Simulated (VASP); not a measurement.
# Ti2OsPt5: accuracy against cost in the smearing and plane-wave cutoff, part 5 of 5

How sensitive are energy and pressure of Ti2OsPt5 to the smearing and plane-wave cutoff? The series runs use PBE, on a cell relaxed with PBE. The cell is invented: it takes the structure of COD entry 1539263, TiPt3 (space group 221 there), with some of its atoms replaced by other elements, volume scaled by an estimate. It may not be a known or stable phase.

VASP 6.6.1; PBE; plane waves and PAW (Pt, Os, Ti_sv); invented cell.

So far. Step 17 (Plane-wave cutoff: ENCUT = 250): Against the run before the energy moves by -45.43 meV an atom and the pressure by +18.61 GPa, after 16 cycles in 50 s. The relaxed cell has a = 5.509, c = 7.975 Å (conventional setting).

**18. Plane-wave cutoff: ENCUT = 270**

The input, INCAR:

```
SYSTEM = Ti2OsPt5
PREC = Accurate
ENCUT = 270
EDIFF = 1E-06
NELM = 100
ISMEAR = -1
SIGMA = 0.05
LREAL = .FALSE.
ALGO = Normal
GGA = PE
LORBIT = 11
LWAVE = .FALSE.
LCHARG = .FALSE.
KPAR = 4
ISIF = 2
```

The input, POSCAR:

```
Ti2OsPt5
1.0
   -2.7545222433      2.7545222433      3.9876287078
    2.7545222433     -2.7545222433      3.9876287078
    2.7545222433      2.7545222433     -3.9876287078
Pt Os Ti
5 1 2
Direct
    0.5000000000      0.5000000000      0.0000000000
    0.0000000000      0.5000000000      0.0000000000
    0.5000000000      0.0000000000      0.0000000000
    0.5000000000      0.5000000000      0.5000000000
    0.0000000000      0.0000000000      0.5000000000
    0.0000000000      0.0000000000      0.0000000000
    0.0000000000      0.5000000000      0.5000000000
    0.5000000000      0.0000000000      0.5000000000
```

The input, KPOINTS:

```
Automatic mesh
0
Gamma
7 7 7
0 0 0
```

PAW data sets: Pt, Os and Ti_sv (PBE family, release 64).

Launch:

```bash
$ mpirun -np 4 vasp_std
```

Log:

```text
[... set-up lines as in an earlier step ...]
 entering main loop
       N       E                     dE             d eps       ncg     rms          rms(c)
DAV:   1     0.593890623443E+03    0.59389E+03   -0.27326E+04  4128   0.115E+03
DAV:   2     0.292657843147E+01   -0.59096E+03   -0.56068E+03  4216   0.366E+02
DAV:   3    -0.650549360569E+02   -0.67982E+02   -0.65777E+02  6532   0.112E+02
DAV:   4    -0.695962010382E+02   -0.45413E+01   -0.45176E+01  5592   0.257E+01
[...]
DAV:  14    -0.632781188540E+02    0.72723E-04   -0.75858E-04  5850   0.116E-01    0.249E-02
DAV:  15    -0.632781182349E+02    0.61911E-06   -0.22216E-05  4925   0.236E-02    0.189E-02
DAV:  16    -0.632781175753E+02    0.65956E-06   -0.57885E-06  4398   0.122E-02
   1 F= -.63278118E+02 E0= -.63260090E+02  d E =-.360543E-01
```

Elapsed: 50 s, on 4 MPI ranks of Intel Xeon Platinum 8488C (Sapphire Rapids), shared host; peak memory 0.87 GiB; 3.3 min of CPU time.

OUTCAR, selected parts (step 18):

```text
  Total       -0.2503473     -0.2503473     -0.1611785      0.0000000     -0.0000000      0.0000000
  in kB       -3.3142574     -3.3142574     -2.1337843      0.0000000     -0.0000000      0.0000000
  external PRESSURE =      -2.9207663 kB  Pullay stress =       0.0000000 kB

 POSITION                                       TOTAL-FORCE (eV/Angst)
 -----------------------------------------------------------------------------------
      0.00000      0.00000      3.98763        -0.000000      0.000000      0.000000
      1.37726     -1.37726      1.99381         0.000000     -0.000000      0.000000
     -1.37726      1.37726      1.99381        -0.000000      0.000000      0.000000
      1.37726      1.37726      1.99381         0.000000     -0.000000      0.000000
      1.37726      1.37726     -1.99381         0.000000      0.000000      0.000000
      0.00000      0.00000      0.00000        -0.000000      0.000000      0.000000
      2.75452      0.00000      0.00000        -0.000000     -0.000000     -0.000000
      0.00000      2.75452      0.00000        -0.000000      0.000000     -0.000000
 -----------------------------------------------------------------------------------
    total drift:                                0.000000     -0.000000      0.000000

  FREE ENERGIE OF THE ION-ELECTRON SYSTEM (eV)
  ---------------------------------------------------
  free  energy   TOTEN  =       -63.2781175753 eV

  energy  without entropy=      -63.2420632888  energy(sigma->0) =      -63.26009043

[... 1 part as in an earlier step ...]

[... 2 further parts left out ...]
[key lines of the parts left out:]
E-fermi :  10.7109
```

Against the run before the energy moves by -1.97 meV an atom and the pressure by +1.07 GPa, after 16 cycles in 50 s.

**19. Plane-wave cutoff: ENCUT = 320**

Changes to INCAR since step 18:

```diff
@@ -2,3 +2,3 @@
 PREC = Accurate
-ENCUT = 270
+ENCUT = 320
 EDIFF = 1E-06
```

POSCAR is that of step 18.

KPOINTS is that of step 18.

Launch:

```bash
$ mpirun -np 4 vasp_std
```

Log:

```text
[... set-up lines as in an earlier step ...]
 entering main loop
       N       E                     dE             d eps       ncg     rms          rms(c)
DAV:   1     0.670737475624E+03    0.67074E+03   -0.29979E+04  4056   0.130E+03
DAV:   2     0.124900969722E+02   -0.65825E+03   -0.62666E+03  4171   0.405E+02
DAV:   3    -0.640441331828E+02   -0.76534E+02   -0.73759E+02  6462   0.124E+02
DAV:   4    -0.695422102866E+02   -0.54981E+01   -0.54551E+01  5584   0.300E+01
[...]
DAV:  15    -0.632537371013E+02    0.78788E-05   -0.78476E-05  5611   0.495E-02    0.104E-02
DAV:  16    -0.632537360029E+02    0.10984E-05   -0.63644E-06  4508   0.148E-02    0.420E-03
DAV:  17    -0.632537356241E+02    0.37879E-06   -0.11233E-06  3084   0.805E-03
   1 F= -.63253736E+02 E0= -.63235731E+02  d E =-.360090E-01
```

Elapsed: 62 s, on 4 MPI ranks; peak memory 1.1 GiB; 4.1 min of CPU time.

From OUTCAR (step 19):

```text
  Total       -0.4588473     -0.4588473     -0.4066622      0.0000000      0.0000000      0.0000000
  in kB       -6.0745127     -6.0745127     -5.3836537      0.0000000      0.0000000      0.0000000
  external PRESSURE =      -5.8442264 kB  Pullay stress =       0.0000000 kB

 POSITION                                       TOTAL-FORCE (eV/Angst)
 -----------------------------------------------------------------------------------
      0.00000      0.00000      3.98763         0.000000      0.000000     -0.000000
      1.37726     -1.37726      1.99381         0.000000      0.000000      0.000000
     -1.37726      1.37726      1.99381        -0.000000     -0.000000     -0.000000
      1.37726      1.37726      1.99381         0.000000      0.000000     -0.000000
      1.37726      1.37726     -1.99381        -0.000000     -0.000000     -0.000000
      0.00000      0.00000      0.00000         0.000000      0.000000     -0.000000
      2.75452      0.00000      0.00000        -0.000000      0.000000      0.000000
      0.00000      2.75452      0.00000         0.000000     -0.000000     -0.000000
 -----------------------------------------------------------------------------------
    total drift:                                0.000000      0.000000     -0.000000

  FREE ENERGIE OF THE ION-ELECTRON SYSTEM (eV)
  ---------------------------------------------------
  free  energy   TOTEN  =       -63.2537356241 eV

  energy  without entropy=      -63.2177266614  energy(sigma->0) =      -63.23573114

[... 1 part as in an earlier step ...]

[... 2 further parts left out ...]
[key lines of the parts left out:]
E-fermi :  10.7087
```

Against the run before the energy moves by +3.04 meV an atom and the pressure by -0.29 GPa, after 17 cycles in 62 s.

**20. Plane-wave cutoff: ENCUT = 360**

Changes to INCAR since step 19:

```diff
@@ -2,3 +2,3 @@
 PREC = Accurate
-ENCUT = 320
+ENCUT = 360
 EDIFF = 1E-06
```

POSCAR is that of step 19.

KPOINTS is that of step 19.

Launch:

```bash
$ mpirun -np 4 vasp_std
```

Log:

```text
[... set-up lines as in an earlier step ...]
 entering main loop
       N       E                     dE             d eps       ncg     rms          rms(c)
DAV:   1     0.722003814268E+03    0.72200E+03   -0.32082E+04  4032   0.141E+03
DAV:   2     0.200393563084E+02   -0.70196E+03   -0.67033E+03  4150   0.431E+02
DAV:   3    -0.633044721004E+02   -0.83344E+02   -0.79830E+02  6500   0.132E+02
DAV:   4    -0.695088046582E+02   -0.62043E+01   -0.61566E+01  5616   0.324E+01
[...]
DAV:  15    -0.632512970876E+02    0.70676E-05   -0.89633E-05  5686   0.548E-02    0.120E-02
DAV:  16    -0.632512958628E+02    0.12248E-05   -0.95796E-06  4979   0.176E-02    0.327E-03
DAV:  17    -0.632512955154E+02    0.34736E-06   -0.75288E-07  2967   0.700E-03
   1 F= -.63251296E+02 E0= -.63233299E+02  d E =-.359923E-01
```

Run time: 71 s. Hardware: 4 MPI ranks; peak memory 1.1 GiB.

OUTCAR, selected parts (step 20):

```text
  Total       -0.3115803     -0.3115803     -0.2557707      0.0000000      0.0000000      0.0000000
  in kB       -4.1248990     -4.1248990     -3.3860559      0.0000000      0.0000000      0.0000000
  external PRESSURE =      -3.8786180 kB  Pullay stress =       0.0000000 kB

 POSITION                                       TOTAL-FORCE (eV/Angst)
 -----------------------------------------------------------------------------------
      0.00000      0.00000      3.98763         0.000000     -0.000000      0.000000
      1.37726     -1.37726      1.99381        -0.000000     -0.000000      0.000000
     -1.37726      1.37726      1.99381         0.000000     -0.000000      0.000000
      1.37726      1.37726      1.99381        -0.000000     -0.000000      0.000000
      1.37726      1.37726     -1.99381         0.000000      0.000000      0.000000
      0.00000      0.00000      0.00000        -0.000000      0.000000      0.000000
      2.75452      0.00000      0.00000         0.000000     -0.000000     -0.000000
      0.00000      2.75452      0.00000        -0.000000      0.000000     -0.000000
 -----------------------------------------------------------------------------------
    total drift:                                0.000000      0.000000     -0.000000

  FREE ENERGIE OF THE ION-ELECTRON SYSTEM (eV)
  ---------------------------------------------------
  free  energy   TOTEN  =       -63.2512955154 eV

  energy  without entropy=      -63.2153032181  energy(sigma->0) =      -63.23329937

[... 1 part as in an earlier step ...]

[... 2 further parts left out ...]
[key lines of the parts left out:]
E-fermi :  10.7060
```

Against the run before the energy moves by +0.30 meV an atom and the pressure by +0.20 GPa, after 17 cycles in 71 s.

**21. Plane-wave cutoff: ENCUT = 440**

Changes to INCAR since step 20:

```diff
@@ -2,3 +2,3 @@
 PREC = Accurate
-ENCUT = 360
+ENCUT = 440
 EDIFF = 1E-06
```

POSCAR is that of step 20.

KPOINTS is that of step 20.

Launch:

```bash
$ mpirun -np 4 vasp_std
```

Log:

```text
[... set-up lines as in an earlier step ...]
 entering main loop
       N       E                     dE             d eps       ncg     rms          rms(c)
DAV:   1     0.803533046982E+03    0.80353E+03   -0.36326E+04  4024   0.162E+03
DAV:   2     0.292330346716E+02   -0.77430E+03   -0.74097E+03  4101   0.474E+02
DAV:   3    -0.624679299568E+02   -0.91701E+02   -0.87510E+02  6421   0.141E+02
DAV:   4    -0.694915192441E+02   -0.70236E+01   -0.69568E+01  5784   0.353E+01
[...]
DAV:  15    -0.632733689179E+02   -0.12782E-05   -0.61923E-05  5751   0.463E-02    0.149E-02
DAV:  16    -0.632733658639E+02    0.30540E-05   -0.13087E-05  5339   0.212E-02    0.353E-03
DAV:  17    -0.632733654164E+02    0.44744E-06   -0.79494E-07  2943   0.721E-03
   1 F= -.63273365E+02 E0= -.63255360E+02  d E =-.360105E-01
```

Wall time 1.9 min (4 MPI ranks); peak memory 1.4 GiB; 7.5 min of CPU time.

From OUTCAR (step 21):

```text
  Total        0.0941986      0.0941986      0.1496430      0.0000000      0.0000000      0.0000000
  in kB        1.2470612      1.2470612      1.9810700      0.0000000      0.0000000      0.0000000
  external PRESSURE =       1.4917308 kB  Pullay stress =       0.0000000 kB

 POSITION                                       TOTAL-FORCE (eV/Angst)
 -----------------------------------------------------------------------------------
      0.00000      0.00000      3.98763        -0.000000      0.000000     -0.000000
      1.37726     -1.37726      1.99381         0.000000     -0.000000      0.000000
     -1.37726      1.37726      1.99381        -0.000000     -0.000000      0.000000
      1.37726      1.37726      1.99381        -0.000000     -0.000000      0.000000
      1.37726      1.37726     -1.99381         0.000000     -0.000000      0.000000
      0.00000      0.00000      0.00000        -0.000000     -0.000000      0.000000
      2.75452      0.00000      0.00000        -0.000000     -0.000000      0.000000
      0.00000      2.75452      0.00000        -0.000000     -0.000000      0.000000
 -----------------------------------------------------------------------------------
    total drift:                                0.000000     -0.000000      0.000000

  FREE ENERGIE OF THE ION-ELECTRON SYSTEM (eV)
  ---------------------------------------------------
  free  energy   TOTEN  =       -63.2733654164 eV

  energy  without entropy=      -63.2373549576  energy(sigma->0) =      -63.25536019

[... 1 part as in an earlier step ...]

[... 2 further parts left out ...]
[key lines of the parts left out:]
E-fermi :  10.7028
```

Against the run before the energy moves by -2.76 meV an atom and the pressure by +0.54 GPa, after 17 cycles in 1.9 min.

**22. Plane-wave cutoff: ENCUT = 550**

Changes to INCAR since step 21:

```diff
@@ -2,3 +2,3 @@
 PREC = Accurate
-ENCUT = 440
+ENCUT = 550
 EDIFF = 1E-06
```

POSCAR is that of step 21.

KPOINTS is that of step 21.

Launch:

```bash
$ mpirun -np 4 vasp_std
```

Log:

```text
[... set-up lines as in an earlier step ...]
 entering main loop
       N       E                     dE             d eps       ncg     rms          rms(c)
DAV:   1     0.908225411219E+03    0.90823E+03   -0.41461E+04  3968   0.190E+03
DAV:   2     0.469835609054E+02   -0.86124E+03   -0.82957E+03  3998   0.530E+02
DAV:   3    -0.606624227189E+02   -0.10765E+03   -0.10138E+03  6220   0.157E+02
DAV:   4    -0.694513995427E+02   -0.87890E+01   -0.86543E+01  5927   0.412E+01
[...]
DAV:  14    -0.632791226801E+02    0.81416E-05   -0.30688E-04  5651   0.905E-02    0.154E-02
DAV:  15    -0.632791258230E+02   -0.31429E-05   -0.27763E-05  5854   0.294E-02    0.108E-02
DAV:  16    -0.632791262824E+02   -0.45942E-06   -0.27194E-06  3991   0.856E-03
   1 F= -.63279126E+02 E0= -.63261118E+02  d E =-.360169E-01
```

It took 2.5 min on 4 MPI ranks; peak memory 1.9 GiB.

From OUTCAR (step 22):

```text
  Total        0.0917033      0.0917033      0.1451801      0.0000000      0.0000000      0.0000000
  in kB        1.2140273      1.2140273      1.9219863      0.0000000      0.0000000      0.0000000
  external PRESSURE =       1.4500137 kB  Pullay stress =       0.0000000 kB

 POSITION                                       TOTAL-FORCE (eV/Angst)
 -----------------------------------------------------------------------------------
      0.00000      0.00000      3.98763         0.000000     -0.000000     -0.000000
      1.37726     -1.37726      1.99381        -0.000000      0.000000     -0.000000
     -1.37726      1.37726      1.99381        -0.000000      0.000000      0.000000
      1.37726      1.37726      1.99381        -0.000000      0.000000     -0.000000
      1.37726      1.37726     -1.99381        -0.000000      0.000000      0.000000
      0.00000      0.00000      0.00000        -0.000000      0.000000      0.000000
      2.75452      0.00000      0.00000        -0.000000      0.000000     -0.000000
      0.00000      2.75452      0.00000         0.000000     -0.000000      0.000000
 -----------------------------------------------------------------------------------
    total drift:                                0.000000     -0.000000      0.000000

  FREE ENERGIE OF THE ION-ELECTRON SYSTEM (eV)
  ---------------------------------------------------
  free  energy   TOTEN  =       -63.2791262824 eV

  energy  without entropy=      -63.2431093673  energy(sigma->0) =      -63.26111782

[... 1 part as in an earlier step ...]

[... 2 further parts left out ...]
[key lines of the parts left out:]
E-fermi :  10.7024
```

Against the run before the energy moves by -0.72 meV an atom while the pressure stays within 0.01 GPa, after 16 cycles in 2.5 min.

**23. The plane-wave cutoff series as a table**

This step: convergence of PBE results with the cutoff; plane waves and PAW; invented cell (VASP 6.6.1).

Derived from the runs above.

Differences are taken from the run with ENCUT = 550. Results of the series, by row:

| setting | status | energy less the reference (meV/atom) | pressure (GPa) | SCF cycles | wall time (s) |
| --- | --- | --- | --- | --- | --- |
| ENCUT = 160 | converged | 381.2 | -155.9 | 17 | 19.4 |
| ENCUT = 210 | converged | 47.53 | -19.98 | 16 | 40 |
| ENCUT = 250 | converged | 2.099 | -1.367 | 16 | 50 |
| ENCUT = 270 | converged | 0.1284 | -0.2921 | 16 | 50 |
| ENCUT = 320 | converged | 3.173 | -0.5844 | 17 | 62 |
| ENCUT = 360 | converged | 3.477 | -0.3879 | 17 | 71 |
| ENCUT = 440 | converged | 0.7197 | 0.1492 | 17 | 114 |
| ENCUT = 550 | converged | 0 | 0.145 | 16 | 153 |

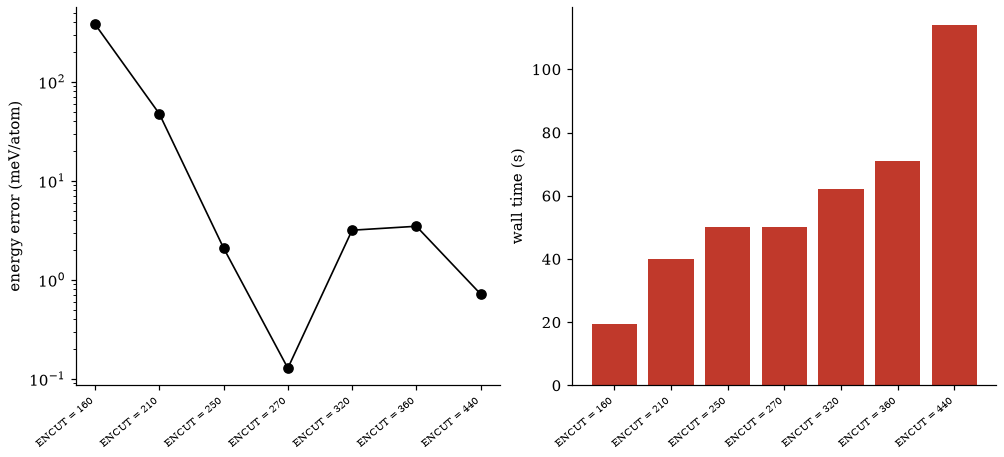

The energy error in size, against the reference run (errors under 0.01 are drawn at 0.01), and the wall time by setting.

**24. Results**

| Property | Result |
| --- | --- |
| spread of the pressure over the smearing | 4.87 GPa |
| spread of the energy over the smearing | 29.8 meV/atom |
| plane-wave cutoff from which the energy stays within 10 meV/atom of the reference | ENCUT = 250 |
| plane-wave cutoff from which the energy stays within 1 meV/atom of the reference | ENCUT = 440 |
| plane-wave cutoff from which the pressure stays within 0.2 GPa of the reference | ENCUT = 440 |
| spread of the pressure over the plane-wave cutoff | 156 GPa |
| spread of the energy over the plane-wave cutoff | 381 meV/atom |

**Reading.** The usual rule keeps the entropy term T·S under 1 meV an atom, which holds up to a width of 0.01 eV for Fermi-Dirac and 0.2 eV for first-order Methfessel-Paxton. That rule is made for Methfessel-Paxton; with the other schemes the zero-width estimate is the energy to use. Farthest in energy from the narrowest smearing lies ISMEAR = -1, SIGMA = 0.5 (+27.9 meV an atom, +4.72 GPa). On a fixed mesh a narrow width is not the exact answer for a metal: it samples the Fermi surface more noisily. From ENCUT = 440 on, the energy stays within 1 meV an atom of the reference, at 75 % of its time. The pressure holds within 0.2 GPa from ENCUT = 440 on. These cutoffs are 0.6 to 2 times the default of the data sets, about 270 eV; at the default the run is off by +0.1 meV an atom, -0.44 GPa, and at 1.3 times by +3.5 meV an atom, -0.53 GPa. Energy differences between like cells converge faster than these totals. Differences are taken from the run with ENCUT = 550, which is itself not the exact limit. Forces vanish by symmetry in this cell, so the series can't test them. The runs at ENCUT = 160; ENCUT = 210 are over 30 meV an atom or 2 GPa off and describe the material poorly.

**Correction: too few bands and LASPH was left off**

The run discussed here is shown in an earlier part, not in this one.

The log of the single point of Ti2OsPt5 at PBE with SIGMA = 0.5 and ISMEAR = -1 has this warning:

```text
 -----------------------------------------------------------------------------
|                                                                             |
|           W    W    AA    RRRRR   N    N  II  N    N   GGGG   !!!           |
|           W    W   A  A   R    R  NN   N  II  NN   N  G    G  !!!           |
|           W    W  A    A  R    R  N N  N  II  N N  N  G       !!!           |
|           W WW W  AAAAAA  RRRRR   N  N N  II  N  N N  G  GGG   !            |
|           WW  WW  A    A  R   R   N   NN  II  N   NN  G    G                |
|           W    W  A    A  R    R  N    N  II  N    N   GGGG   !!!           |
|                                                                             |
|     Your highest band is occupied at some k-points! Unless you are          |
|     performing a calculation for an insulator or semiconductor, without     |
|     unoccupied bands, you have included TOO FEW BANDS!! Please increase     |
|     the parameter NBANDS in file INCAR to ensure that the highest band      |
|     is unoccupied at all k-points. It is always recommended to include      |
|     a few unoccupied bands to accelerate the convergence of                 |
|     molecular-dynamics runs (even for insulators or semiconductors),        |
|     since the presence of unoccupied bands improves wavefunction            |
|     prediction and helps to suppress 'band-crossings'.                      |
|                                                                             |
 -----------------------------------------------------------------------------
```

With 49 bands, the top one's occupation isn't zero at some k points. With no empty band above it, the run can't tell whether further states should be occupied. If they should, the Fermi level and all that follows from it are off.

The input of the same run doesn't set LASPH, which is off by default. Inside the PAW spheres, exchange and correlation then miss part of what the density's non-spherical shape contributes. That usually matters most for d and f shells, such as those of Pt, Os and Ti, and VASP doesn't warn of it.

The rerun has more bands and turns LASPH on. Changes to INCAR:

```diff
+NBANDS = 80
+LASPH = .TRUE.
```

Before and after:

| run | bands | LASPH | pressure (GPa) | wall time |
| --- | --- | --- | --- | --- |
| first run | 49 | off | 4.72 | 2.7 min |
| the same again | 49 | off | 4.72 | 86 s |
| test | 64 | on | 4.98 | 54 s |
| rerun | 80 | on | 4.99 | 60 s |

The last step of the series changes these results by at most 0.01 GPa, which is about how well the rerun is converged in these settings. The warning on the bands is gone from the rerun's log. The first run was on 4 MPI ranks of Intel Xeon Platinum 8488C (Sapphire Rapids), shared host. The new runs used another build of VASP 6.6.1, on 4 MPI ranks of AMD EPYC (Zen 4) in a virtual machine, shared host.

These results rest on several runs, and are worked out again from their reruns, with all of each rerun's changes:

| result | first | from the reruns | change |
| --- | --- | --- | --- |
| energy less the reference, ISMEAR = -1, SIGMA = 0.5 (meV/atom) | 27.9 | 35.0 | +7.2 |

With all the reruns' changes together, the energy less the reference, ISMEAR = -1, SIGMA = 0.5 comes to 35.0 meV/atom in place of 27.9. These values supersede the first ones. Other numbers and conclusions that rest on the first run may be off too.

[Lines on the potential files, build, host, timing and source positions are cut from VASP's logs without a mark.]

[Logs are printed without paths, hosts, clocks, repeated set-up lines and the standing remarks that a program may print on its own settings, such as how far it seeks lower states.]

[Hosts, paths, dates, database ids (printed as entryN), source tags and the programs' standing remarks are cut or masked in the printed files.]

[In band tables of VASP the shares of atoms and orbitals are scaled to a sum of 1 inside the atoms' spheres.]
